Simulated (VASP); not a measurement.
**Geometry relaxation, with input and output: InGaAs$_{2}$ (part 5 of 5)**

InGaAs$_{2}$ (interface cell, 16 atoms in the cell); Kohn-Sham DFT of a periodic cell, LDA, VASP PAW LDA potentials, recommended, no spin polarisation (VASP 6.6.1); cutoff 220 eV, 3×2×1 k-mesh, Gaussian smearing of 0.05 eV. 

Geometry of the input (Å; fractional positions):
```
4.1922  0.0000  -0.0000
0.0000  5.9287  0.0000
0.0000  0.0000  16.7888
Ga 0.0000  0.0000  0.0000
Ga 0.5000  0.5000  0.1167
Ga 0.0000  0.0000  0.2335
Ga 0.5000  0.5000  0.3502
As 0.0000  0.2500  0.1167
As 0.5000  0.7500  -0.0000
As 0.0000  0.2500  0.3502
As 0.5000  0.7500  0.2335
As 0.0000  0.2500  0.6002
As 0.5000  0.7500  0.4669
As 0.0000  0.2500  0.8667
As 0.5000  0.7500  0.7335
In 0.0000  0.0000  0.4669
In 0.5000  0.5000  0.6002
In 0.0000  0.0000  0.7335
In 0.5000  0.5000  0.8667
```

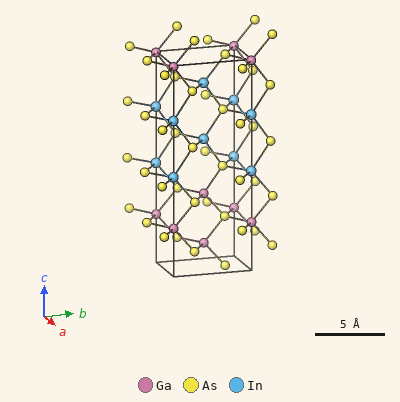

**Figure 1.** The geometry at step 17, counting from 0 (ball-and-stick view of the cell of the calculation, seen slightly off an axis; bonded neighbours outside the cell are drawn too).

### Parts of OUTCAR, continued
```
     46      -5.9588      2.00000
     47      -5.8244      2.00000
     48      -5.6995      2.00000
     49      -2.3052      2.00000
     50      -2.1631      2.00000
     51      -1.7732      2.00000
     52      -1.5724      2.00000
     53      -1.5310      2.00000
     54      -0.4143      2.00000
     55      -0.2649      2.00000
     56       0.2762      2.00000
     57       0.3475      2.00000
     58       0.8250      2.00000
     59       0.9543      2.00000
     60       1.3058      2.00000
     61       1.3178      2.00000
     62       1.5374      2.00000
     63       1.5639      2.00000
     64       1.7460      2.00000
     65       1.7785      2.00000
     66       1.9748      2.00000
     67       2.2406      2.00000
     68       2.4162      2.00000
     69       2.4737      2.00000
     70       2.4888      2.00000
     71       2.9076      2.00000
     72       4.1428      2.00000
     73       6.0489      0.00000
     74       6.0808      0.00000
     75       6.2005      0.00000
     76       6.2021      0.00000
     77       6.5676      0.00000
     78       6.6103      0.00000
     79       6.8617      0.00000
     80       6.9463      0.00000
     81       7.2025      0.00000
     82       7.3563      0.00000
     83       8.1078      0.00000
     84       8.1596      0.00000

 k-point     3 :       0.0000    0.5000    0.0000
  band No.  band energies     occupation
      1     -10.8880      2.00000
      2     -10.8879      2.00000
      3     -10.8620      2.00000
      4     -10.8617      2.00000
      5     -10.8284      2.00000
      6     -10.8281      2.00000
      7     -10.7935      2.00000
      8     -10.7933      2.00000
      9     -10.7930      2.00000
     10     -10.7928      2.00000
     11     -10.7765      2.00000
     12     -10.7762      2.00000
     13     -10.7660      2.00000
     14     -10.7657      2.00000
     15     -10.7538      2.00000
     16     -10.7537      2.00000
     17     -10.7491      2.00000
     18     -10.7486      2.00000
     19     -10.7419      2.00000
     20     -10.7414      2.00000
     21     -10.2807      2.00000
     22     -10.2798      2.00000
     23     -10.2249      2.00000
     24     -10.2242      2.00000
     25     -10.1304      2.00000
     26     -10.1297      2.00000
     27     -10.1021      2.00000
     28     -10.1017      2.00000
     29     -10.0897      2.00000
     30     -10.0896      2.00000
     31     -10.0808      2.00000
     32     -10.0800      2.00000
     33     -10.0081      2.00000
     34     -10.0077      2.00000
     35      -9.9957      2.00000
     36      -9.9953      2.00000
     37      -9.9860      2.00000
     38      -9.9850      2.00000
     39      -9.9705      2.00000
     40      -9.9703      2.00000
     41      -7.3504      2.00000
     42      -7.3495      2.00000
     43      -6.8983      2.00000
     44      -6.8970      2.00000
     45      -6.7878      2.00000
     46      -6.7857      2.00000
     47      -6.3274      2.00000
     48      -6.3268      2.00000
     49      -1.9803      2.00000
     50      -1.9792      2.00000
     51      -0.8085      2.00000
     52      -0.8067      2.00000
     53      -0.7489      2.00000
     54      -0.7471      2.00000
     55       0.1947      2.00000
     56       0.1962      2.00000
     57       2.3139      2.00000
     58       2.3156      2.00000
     59       2.4197      2.00000
     60       2.4205      2.00000
     61       2.5104      2.00000
     62       2.5115      2.00000
     63       2.6811      2.00000
     64       2.6828      2.00000
     65       2.9776      2.00000
     66       2.9793      2.00000
     67       3.0918      2.00000
     68       3.0927      2.00000
     69       3.1868      2.00000
     70       3.1895      2.00000
     71       3.2443      2.00000
     72       3.2446      2.00000
     73       4.8635      0.00000
     74       4.8643      0.00000
     75       5.9187      0.00000
     76       5.9211      0.00000
     77       6.2208      0.00000
     78       6.2226      0.00000
     79       6.5547      0.00000
     80       6.5553      0.00000
     81       7.2244      0.00000
     82       7.2250      0.00000
     83       8.2156      0.00000
     84       8.2177      0.00000

 k-point     4 :       0.3333    0.5000    0.0000
  band No.  band energies     occupation
      1     -10.8891      2.00000
      2     -10.8889      2.00000
      3     -10.8602      2.00000
      4     -10.8601      2.00000
      5     -10.8365      2.00000
      6     -10.8365      2.00000
      7     -10.7969      2.00000
      8     -10.7968      2.00000
      9     -10.7913      2.00000
     10     -10.7911      2.00000
     11     -10.7825      2.00000
     12     -10.7823      2.00000
     13     -10.7621      2.00000
     14     -10.7619      2.00000
     15     -10.7584      2.00000
     16     -10.7583      2.00000
     17     -10.7460      2.00000
     18     -10.7455      2.00000
     19     -10.7451      2.00000
     20     -10.7447      2.00000
     21     -10.3058      2.00000
     22     -10.3049      2.00000
     23     -10.2389      2.00000
     24     -10.2382      2.00000
     25     -10.1255      2.00000
     26     -10.1247      2.00000
     27     -10.0928      2.00000
     28     -10.0926      2.00000
     29     -10.0890      2.00000
     30     -10.0887      2.00000
     31     -10.0721      2.00000
     32     -10.0719      2.00000
     33     -10.0040      2.00000
     34     -10.0032      2.00000
     35      -9.9904      2.00000
     36      -9.9895      2.00000
     37      -9.9866      2.00000
     38      -9.9864      2.00000
     39      -9.9830      2.00000
     40      -9.9829      2.00000
     41      -6.8711      2.00000
     42      -6.8703      2.00000
     43      -6.4201      2.00000
     44      -6.4190      2.00000
     45      -6.2896      2.00000
     46      -6.2878      2.00000
     47      -5.8733      2.00000
     48      -5.8726      2.00000
     49      -1.9521      2.00000
     50      -1.9514      2.00000
     51      -1.8484      2.00000
     52      -1.8457      2.00000
     53      -1.3527      2.00000
     54      -1.3512      2.00000
     55      -1.1703      2.00000
     56      -1.1694      2.00000
     57       0.8333      2.00000
     58       0.8339      2.00000
     59       1.1277      2.00000
     60       1.1284      2.00000
     61       1.1670      2.00000
     62       1.1671      2.00000
     63       1.9029      2.00000
     64       1.9034      2.00000
     65       2.6822      2.00000
     66       2.6840      2.00000
     67       2.8646      2.00000
     68       2.8655      2.00000
     69       2.9576      2.00000
     70       2.9584      2.00000
     71       3.4810      2.00000
     72       3.4834      2.00000
     73       6.0028      0.00000
     74       6.0033      0.00000
     75       6.7160      0.00000
     76       6.7194      0.00000
     77       6.7925      0.00000
     78       6.7940      0.00000
     79       7.5156      0.00000
     80       7.5162      0.00000
     81       8.3560      0.00000
     82       8.3569      0.00000
     83       8.5150      0.00000
     84       8.5176      0.00000
 [bands above 84 left out]

------------------------ aborting loop because EDIFF is reached ----------------------------------------

  FORCE on cell =-STRESS in cart. coord.  units (eV):
  Direction    XX          YY          ZZ          XY          YZ          ZX
  --------------------------------------------------------------------------------------
  -------------------------------------------------------------------------------------
  Total      -14.6598243    -17.6623123      0.0387138      0.0000000     -0.0160990      0.0000000
  in kB      -59.5255845    -71.7170574      0.1571956      0.0000000     -0.0653695      0.0000000
  external PRESSURE =     -43.6951488 kB  Pullay stress =       0.0000000 kB

 VOLUME and BASIS-vectors are now :
 -----------------------------------------------------------------------------
  energy-cutoff  :      220.00
  volume of cell :      394.58
      direct lattice vectors                 reciprocal lattice vectors
     4.192190534  0.000000000  0.000000000     0.238538776  0.000000000  0.000000000
     0.000000000  5.928652710  0.000000000     0.000000000  0.168672386  0.000000000
     0.000000000  0.000000000 15.875911028     0.000000000  0.000000000  0.062988511

 POSITION                                       TOTAL-FORCE (eV/Angst)
 -----------------------------------------------------------------------------------
      0.00000      5.91778     15.80919         0.000000      0.006554      0.006295
      2.09610      2.98290      1.78813         0.000000     -0.011741      0.003765
      0.00000      0.01613      3.63826         0.000000     -0.003557     -0.001870
      2.09610      2.95313      5.49731         0.000000      0.005519      0.001032
      0.00000      1.60306      1.76677         0.000000      0.000352     -0.005545
      2.09610      4.58692     15.81803         0.000000     -0.002072      0.000569
      0.00000      1.62174      5.48374         0.000000      0.002391      0.006738
      2.09610      4.56538      3.66242         0.000000      0.007627      0.001809
      0.00000      1.40987      9.61279         0.000000     -0.014320      0.003523
      2.09610      4.36519      7.46141         0.000000     -0.006156     -0.001436
      0.00000      1.39911     13.84428         0.000000     -0.002921     -0.004869
      2.09610      4.37299     11.69243         0.000000     -0.005264     -0.007709
      0.00000      5.88467      7.47965         0.000000      0.003604     -0.002149
      2.09610      2.89870      9.58206         0.000000      0.004801      0.000069
      0.00000      5.86212     11.72259         0.000000      0.010096     -0.003915
      2.09610      2.91818     13.82338         0.000000      0.005089      0.003694
 -----------------------------------------------------------------------------------
    total drift:                               -0.000000     -0.004407     -0.011381

  FREE ENERGIE OF THE ION-ELECTRON SYSTEM (eV)
  ---------------------------------------------------
  free  energy   TOTEN  =       -73.2490123877 eV

  energy  without entropy=      -73.2490122364  energy(sigma->0) =      -73.24901231

 reached required accuracy - stopping structural energy minimisation
```

### CONTCAR
```
InGaAs2
   1.00000000000000
     4.1921905344999999    0.0000000000000000    0.0000000000000000
     0.0000000000000000    5.9286527099999997    0.0000000000000000
     0.0000000000000000    0.0000000000000000   15.8759110279176756
  Ga              As              In
     4     8     4
Direct
     0.0000000000000000    0.9981664205301845    0.9957971741231261
     0.5000000000000000    0.5031332164365435    0.1126317113431825
     0.0000000000000000    0.0027200197392897    0.2291683681399396
     0.5000000000000000    0.4981113923514895    0.3462671104809928
     0.0000000000000000    0.2703915834675921    0.1112860615591297
     0.5000000000000000    0.7736861529653116    0.9963542940077392
     0.0000000000000000    0.2735422588724392    0.3454128507189925
     0.5000000000000000    0.7700530873232164    0.2306904316458021
     0.0000000000000000    0.2378065129771753    0.6054952501131665
     0.5000000000000000    0.7362868365748161    0.4699833853140221
     0.0000000000000000    0.2359904770898930    0.8720305139990668
     0.5000000000000000    0.7376033183326828    0.7364888487101524
     0.0000000000000000    0.9925820194129087    0.4711318097707746
     0.5000000000000000    0.4889313831641742    0.6035595039434748
     0.0000000000000000    0.9887785661983691    0.7383886158578065
     0.5000000000000000    0.4922167545639135    0.8707140116726082

  0.00000000E+00  0.00000000E+00  0.00000000E+00
  0.00000000E+00  0.00000000E+00  0.00000000E+00
  0.00000000E+00  0.00000000E+00  0.00000000E+00
  0.00000000E+00  0.00000000E+00  0.00000000E+00
  0.00000000E+00  0.00000000E+00  0.00000000E+00
  0.00000000E+00  0.00000000E+00  0.00000000E+00
  0.00000000E+00  0.00000000E+00  0.00000000E+00
  0.00000000E+00  0.00000000E+00  0.00000000E+00
  0.00000000E+00  0.00000000E+00  0.00000000E+00
  0.00000000E+00  0.00000000E+00  0.00000000E+00
  0.00000000E+00  0.00000000E+00  0.00000000E+00
  0.00000000E+00  0.00000000E+00  0.00000000E+00
  0.00000000E+00  0.00000000E+00  0.00000000E+00
  0.00000000E+00  0.00000000E+00  0.00000000E+00
  0.00000000E+00  0.00000000E+00  0.00000000E+00
  0.00000000E+00  0.00000000E+00  0.00000000E+00
```

### Trajectory as extended XYZ (Å, eV, eV/Å), 6 of the 29 frames kept, from step=0 to step=28
```
16
Lattice="4.1922 0.0000 0.0000 0.0000 5.9287 0.0000 0.0000 0.0000 16.7888" Properties=species:S:1:pos:R:3:forces:R:3 step=0 energy=-72.16614
Ga    0.0000    0.0000    0.0000    0.0000  -0.1367  -0.5699
Ga    2.0961    2.9643    1.9598    0.0000  -0.3740  -0.0048
Ga    0.0000    0.0000    3.9196    0.0000  -0.4078  -0.0271
Ga    2.0961    2.9643    5.8793    0.0000  -0.3513  -0.0092
As    0.0000    1.4822    1.9598    0.0000   0.4531  -0.1288
As    2.0961    4.4465    0.0000    0.0000   0.5233  -0.3686
As    0.0000    1.4822    5.8793    0.0000   1.3569  -1.0916
As    2.0961    4.4465    3.9196    0.0000   0.3697   0.0096
As    0.0000    1.4822   10.0765    0.0000  -0.6084   0.0807
As    2.0961    4.4465    7.8391    0.0000  -0.7213   0.3491
As    0.0000    1.4822   14.5514    0.0000  -0.9816   0.4935
As    2.0961    4.4465   12.3140    0.0000  -0.5521  -0.0391
In    0.0000    0.0000    7.8391    0.0000  -0.2193   1.2055
In    2.0961    2.9643   10.0765    0.0000   0.5499   0.0193
In    0.0000    0.0000   12.3140    0.0000   0.5698   0.0360
In    2.0961    2.9643   14.5514    0.0000   0.5299   0.0455
16
Lattice="4.1922 0.0000 0.0000 0.0000 5.9287 0.0000 0.0000 0.0000 15.8916" Properties=species:S:1:pos:R:3:forces:R:3 step=6 energy=-73.20492
Ga    0.0000    5.9003   15.8195    0.0000  -0.0030   0.0251
Ga    2.0961    2.9150    1.8346    0.0000   0.1339  -0.0996
Ga    0.0000    5.8704    3.6919    0.0000   0.1741  -0.0704
Ga    2.0961    2.9161    5.5430    0.0000   0.0464  -0.0881
As    0.0000    1.5382    1.8140    0.0000  -0.0256  -0.0799
As    2.0961    4.5472   15.8640    0.0000  -0.0193  -0.0619
As    0.0000    1.6096    5.5025    0.0000  -0.0307  -0.1325
As    2.0961    4.5129    3.7091    0.0000  -0.0405  -0.1227
As    0.0000    1.4878    9.5757    0.0000  -0.2156   0.0691
As    2.0961    4.3982    7.4424    0.0000  -0.0440   0.0914
As    0.0000    1.4143   13.8504    0.0000  -0.0125  -0.0144
As    2.0961    4.4424   11.6581    0.0000  -0.1170   0.1294
In    0.0000    5.8987    7.4830    0.0000   0.0069   0.1053
In    2.0961    2.9513    9.5615    0.0000   0.0961   0.0565
In    0.0000    0.0035   11.6796    0.0000   0.0224   0.1077
In    2.0961    2.9521   13.7904    0.0000   0.0284   0.0848
16
Lattice="4.1922 0.0000 0.0000 0.0000 5.9287 0.0000 0.0000 0.0000 15.8960" Properties=species:S:1:pos:R:3:forces:R:3 step=11 energy=-73.23624
Ga    0.0000    5.8915   15.8181    0.0000   0.0509  -0.0056
Ga    2.0961    2.9455    1.7935    0.0000  -0.0618  -0.0235
Ga    0.0000    5.9083    3.6601    0.0000  -0.0557  -0.0761
Ga    2.0961    2.9276    5.5096    0.0000   0.0760   0.0591
As    0.0000    1.5440    1.7723    0.0000   0.1720   0.0103
As    2.0961    4.5709   15.8488    0.0000  -0.0649  -0.0228
As    0.0000    1.6080    5.4779    0.0000  -0.0162   0.1042
As    2.0961    4.5220    3.6728    0.0000   0.0924  -0.0242
As    0.0000    1.4522    9.6165    0.0000   0.0058  -0.0145
As    2.0961    4.3788    7.4622    0.0000  -0.0174  -0.0698
As    0.0000    1.4114   13.8705    0.0000   0.0228   0.0152
As    2.0961    4.4226   11.7047    0.0000  -0.0533   0.0429
In    0.0000    5.9009    7.4988    0.0000  -0.0082  -0.0252
In    2.0961    2.9483    9.5960    0.0000  -0.0619   0.0306
In    0.0000    5.9183   11.7284    0.0000  -0.0877   0.0058
In    2.0961    2.9364   13.8275    0.0000   0.0073  -0.0065
16
Lattice="4.1922 0.0000 0.0000 0.0000 5.9287 0.0000 0.0000 0.0000 15.8672" Properties=species:S:1:pos:R:3:forces:R:3 step=17 energy=-73.24438
Ga    0.0000    5.9014   15.7927    0.0000   0.0108   0.0080
Ga    2.0961    2.9497    1.7815    0.0000   0.0289   0.0046
Ga    0.0000    5.9180    3.6328    0.0000   0.0173   0.0198
Ga    2.0961    2.9419    5.4960    0.0000   0.0049   0.0118
As    0.0000    1.5761    1.7627    0.0000   0.0103   0.0054
As    2.0961    4.5714   15.8150    0.0000   0.0235  -0.0090
As    0.0000    1.6073    5.4757    0.0000   0.0221  -0.0133
As    2.0961    4.5377    3.6502    0.0000   0.0344   0.0304
As    0.0000    1.4401    9.6087    0.0000  -0.0252  -0.0196
As    2.0961    4.3740    7.4528    0.0000  -0.0115  -0.0160
As    0.0000    1.4133   13.8460    0.0000  -0.0397  -0.0074
As    2.0961    4.4057   11.6950    0.0000  -0.0211  -0.0167
In    0.0000    5.8939    7.4839    0.0000   0.0024   0.0166
In    2.0961    2.9336    9.5865    0.0000  -0.0462  -0.0062
In    0.0000    5.8960   11.7174    0.0000  -0.0273  -0.0123
In    2.0961    2.9264   13.8091    0.0000   0.0163   0.0037
16
Lattice="4.1922 0.0000 0.0000 0.0000 5.9287 0.0000 0.0000 0.0000 15.8842" Properties=species:S:1:pos:R:3:forces:R:3 step=22 energy=-73.24754
Ga    0.0000    5.9146   15.8176    0.0000  -0.0257  -0.0071
Ga    2.0961    2.9667    1.7865    0.0000   0.0287  -0.0066
Ga    0.0000    0.0063    3.6338    0.0000  -0.0135   0.0290
Ga    2.0961    2.9516    5.5011    0.0000  -0.0172  -0.0036
As    0.0000    1.5945    1.7661    0.0000  -0.0006  -0.0029
As    2.0961    4.5809   15.8304    0.0000   0.0032  -0.0141
As    0.0000    1.6130    5.4820    0.0000   0.0178   0.0274
As    2.0961    4.5527    3.6556    0.0000   0.0311   0.0348
As    0.0000    1.4235    9.6191    0.0000  -0.0238   0.0116
As    2.0961    4.3679    7.4657    0.0000  -0.0043  -0.0030
As    0.0000    1.3993   13.8546    0.0000   0.0334  -0.0017
As    2.0961    4.3874   11.7010    0.0000  -0.0228  -0.0050
In    0.0000    5.8895    7.4932    0.0000   0.0003  -0.0477
In    2.0961    2.9114    9.5936    0.0000   0.0059  -0.0173
In    0.0000    5.8760   11.7281    0.0000  -0.0069  -0.0101
In    2.0961    2.9226   13.8265    0.0000  -0.0056   0.0166
16
Lattice="4.1922 0.0000 0.0000 0.0000 5.9287 0.0000 0.0000 0.0000 15.8759" Properties=species:S:1:pos:R:3:forces:R:3 step=28 energy=-73.24901
Ga    0.0000    5.9178   15.8092    0.0000   0.0066   0.0063
Ga    2.0961    2.9829    1.7881    0.0000  -0.0117   0.0038
Ga    0.0000    0.0161    3.6383    0.0000  -0.0036  -0.0019
Ga    2.0961    2.9531    5.4973    0.0000   0.0055   0.0010
As    0.0000    1.6031    1.7668    0.0000   0.0004  -0.0055
As    2.0961    4.5869   15.8180    0.0000  -0.0021   0.0006
As    0.0000    1.6217    5.4837    0.0000   0.0024   0.0067
As    2.0961    4.5654    3.6624    0.0000   0.0076   0.0018
As    0.0000    1.4099    9.6128    0.0000  -0.0143   0.0035
As    2.0961    4.3652    7.4614    0.0000  -0.0062  -0.0014
As    0.0000    1.3991   13.8443    0.0000  -0.0029  -0.0049
As    2.0961    4.3730   11.6924    0.0000  -0.0053  -0.0077
In    0.0000    5.8847    7.4796    0.0000   0.0036  -0.0021
In    2.0961    2.8987    9.5821    0.0000   0.0048   0.0001
In    0.0000    5.8621   11.7226    0.0000   0.0101  -0.0039
In    2.0961    2.9182   13.8234    0.0000   0.0051   0.0037
```

### Results in brief

| quantity | value |
| --- | --- |
| outcome | converged |
| electrons treated | 144 |
| free energy | −73.2490 eV |
| gap on the k-point mesh | 0.33 eV |
| final volume | 394.58 Å³ |
| largest force (length of the vector) at the end | 0.015 eV/Å |
| hardware | 8 threads of Intel Xeon (Sapphire Rapids), 176 GiB of memory available, shared host |
| wall time | 1.9 min (CPU time 15 min) |
| peak memory | 0.16 GiB |

### Remarks

The volume changed by more than 5 % on the plane waves of the start, so the result carries a basis error; a second relaxation from the end is advised.

Follow-up:

There is a fault in the input of the VASP run above. ENCUT = 220 eV lies below the default cutoff (ENMAX) of the Ga_d potential. An incomplete basis shows most in the stress, where it acts as a false pressure (Pulay stress), and so also in a relaxed cell. The usual choice for stresses is about 1.3 times the largest ENMAX.

So the calculation was run again with this line in the INCAR, and nothing else changed:

```
ENCUT = 380
```

|  | first run | second run |
| --- | --- | --- |
| relaxed volume per atom (Å³) | 24.66 | 25.47 |
| relaxed length of the third cell vector (Å) | 15.876 | 16.397 |
| gap on the k mesh (eV) | 0.33 | 0.07 |

With the change the relaxed volume per atom grows by 0.81 Å³ (3.3 %) and the gap falls by 0.26 eV. As far as this setting goes, the second run's values are the better ones. The other settings and the input cell are as before, and weren't tested. The table's cell vectors are those of the input file, which needn't be the axes named or drawn above. Both runs hold part of the cell fixed (LATTICE_CONSTRAINTS).

Both runs used VASP 6.6.1, the later one in a build with local bug fixes that don't change this comparison. The second took 48 min on one core of an Intel Xeon Platinum 8375C, on a shared host.

The run was launched with:

```sh
cat potpaw_LDA.64/Ga_d/POTCAR potpaw_LDA.64/As/POTCAR potpaw_LDA.64/In_d/POTCAR > POTCAR
mpirun -np 8 vasp_std > vasp.out
```
